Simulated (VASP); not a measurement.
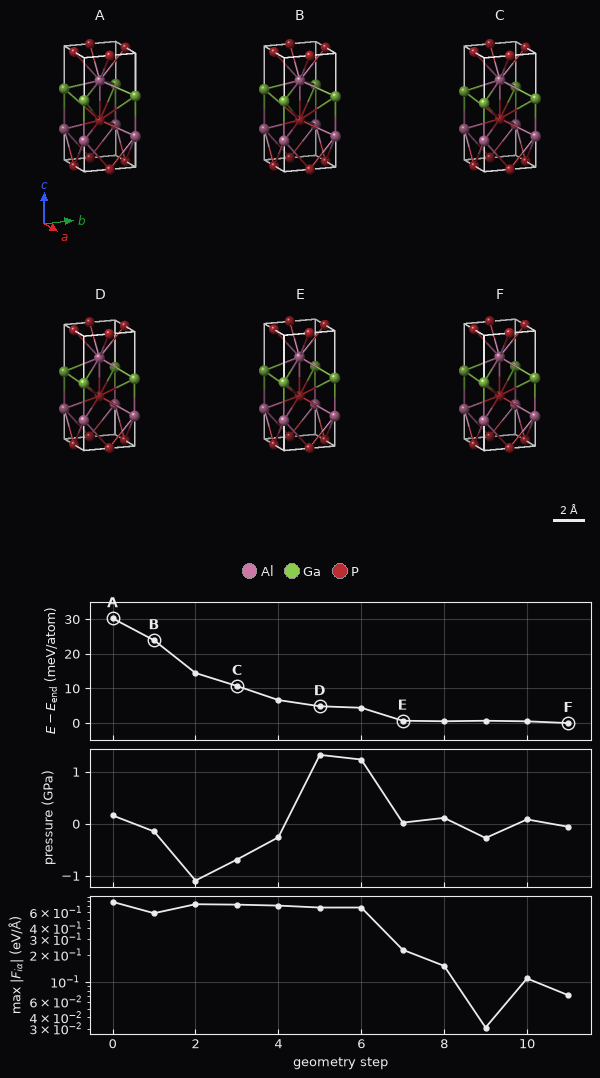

Frames of a relaxation of crystalline Al2GaP3 (a generated structure, set up in P4mm), marked on the history of the run. The picture is a ball-and-stick view of the cell of the calculation, seen slightly off an axis.

The run lets cell and atoms move.

Computed with VASP 6.6.1, Kohn-Sham DFT of a periodic cell, PBE, VASP PAW PBE potentials, recommended.

Input file:
```
PREC     = Normal         # precision mode
ENCUT    = 520            # plane-wave cutoff, eV
EDIFF    = 1E-4           # SCF threshold, eV
ISMEAR   = 0              # smearing method
SIGMA    = 0.15           # smearing width, eV
LREAL    = F              # projectors in reciprocal space
LASPH    = T              # aspherical terms in the spheres
NELM     = 60             # most SCF steps
ALGO     = Fast           # electronic algorithm
ISIF     = 3              # what is computed and relaxed
LWAVE    = F              # write WAVECAR
LCHARG   = F              # write CHGCAR
GGA      = PE             # functional
IBRION   = 2              # ionic algorithm
NSW      = 24             # ionic steps
EDIFFG   = -0.08          # ionic threshold
```

Launched with:
```bash
cat potpaw_PBE.64/Al/POTCAR potpaw_PBE.64/Ga_d/POTCAR potpaw_PBE.64/P/POTCAR > POTCAR
mpirun -np 1 vasp_std > vasp.out
```

What happens along the run?

Answer. The Ga atom moves most relative to the cell: 0.26 Å along −c. By element the largest moves are Ga 0.26 Å, P 0.20 Å, Al 0.11 Å. The volume changes by −0.2 %, with a = b 3.583 → 3.560 Å (−0.7 %), c 7.608 → 7.697 Å (+1.2 %). Near-neighbour distances that change, for instance: Ga–P 3.151 → 2.896 Å, Al–Ga 2.700 → 2.560 Å, Al–Ga 2.653 → 2.775 Å, Al–P 2.665 → 2.758 Å. Among the angles between lasting bonds that change: Al–Ga–Al 145.5° → 130.2°, Al–P–Al 143.9° → 131.7°, Al–Ga–Al 107.3° → 114.9°. The space group stays P4mm (No. 99). Over 11 geometry steps the energy falls by 30.3 meV per atom. The largest force component goes from 0.79 to 0.071 eV/Å. The pressure goes from 0.16 to −0.06 GPa. It ran on 1 thread of Intel(R) Xeon(R) Platinum 8259CL CPU @ 2.50GHz (Skylake/Cascade Lake), with other jobs on the host. From step 0 to 1: the Ga atom moves most (0.04 Å), volume +0.2 %, energy −6.3 meV per atom. From step 1 to 3: the Ga atom moves most (0.14 Å), volume +0.1 %, energy −13.2 meV per atom. From step 3 to 5: the Ga atom moves most (0.10 Å), volume −2.5 %, energy −5.9 meV per atom. From step 5 to 7: an Al atom moves most (0.02 Å), volume +1.5 %, energy −4.2 meV per atom. From step 7 to 11: an Al atom moves most (0.02 Å), volume +0.5 %, energy −0.7 meV per atom.

```tsv
step	E − E(0), meV/atom	largest force component, eV/Å	pressure, GPa	volume, Å³/atom
0	0.00	0.7884	0.16	16.282
1	-6.33	0.5884	-0.15	16.321
2	-15.79	0.7421	-1.09	16.438
3	-19.54	0.7341	-0.69	16.345
4	-23.61	0.7163	-0.26	16.208
5	-25.40	0.6809	1.33	15.935
6	-25.84	0.6814	1.24	16.019
7	-29.58	0.2293	0.02	16.180
8	-29.73	0.1513	0.12	16.209
9	-29.59	0.0309	-0.27	16.267
10	-29.75	0.1095	0.09	16.223
11	-30.26	0.0709	-0.06	16.255
```

Run time: the PBE cell relaxation behind this (6 atoms in its input) took 83 s on one MPI rank of Intel Xeon Platinum 8259CL (Skylake/Cascade Lake). The machine was shared, so the time is rough.

Checking the settings:

The output of the VASP run above holds a warning:

```
Your highest band is occupied at some k-points! Unless you are
performing a calculation for an insulator or semiconductor, without
unoccupied bands, you have included TOO FEW BANDS!! Please increase
the parameter NBANDS in file INCAR to ensure that the highest band
is unoccupied at all k-points. It is always recommended to include
a few unoccupied bands to accelerate the convergence of
molecular-dynamics runs (even for insulators or semiconductors),
since the presence of unoccupied bands improves wavefunction
prediction and helps to suppress 'band-crossings'.
```

With 21 bands the highest one wasn't always empty. A run without an empty band can't tell whether further states should be occupied, and if they should, its results are off.

The run was repeated with this line in the INCAR, and nothing else changed:

```
NBANDS = 30
```

The warning no longer appears.

|  | first run | second run |
| --- | --- | --- |
| relaxed volume per atom (Å³) | 16.25 | 16.25 |
| relaxed length of the first cell vector (Å) | 3.560 | 3.567 |
| relaxed length of the third cell vector (Å) | 7.697 | 7.660 |

Here the values hardly move, which could only be known by checking.

Both runs used VASP 6.6.1, the later one in a build with local bug fixes. The second took 67 s on one core of an Intel Xeon Platinum 8375C, on a shared host.
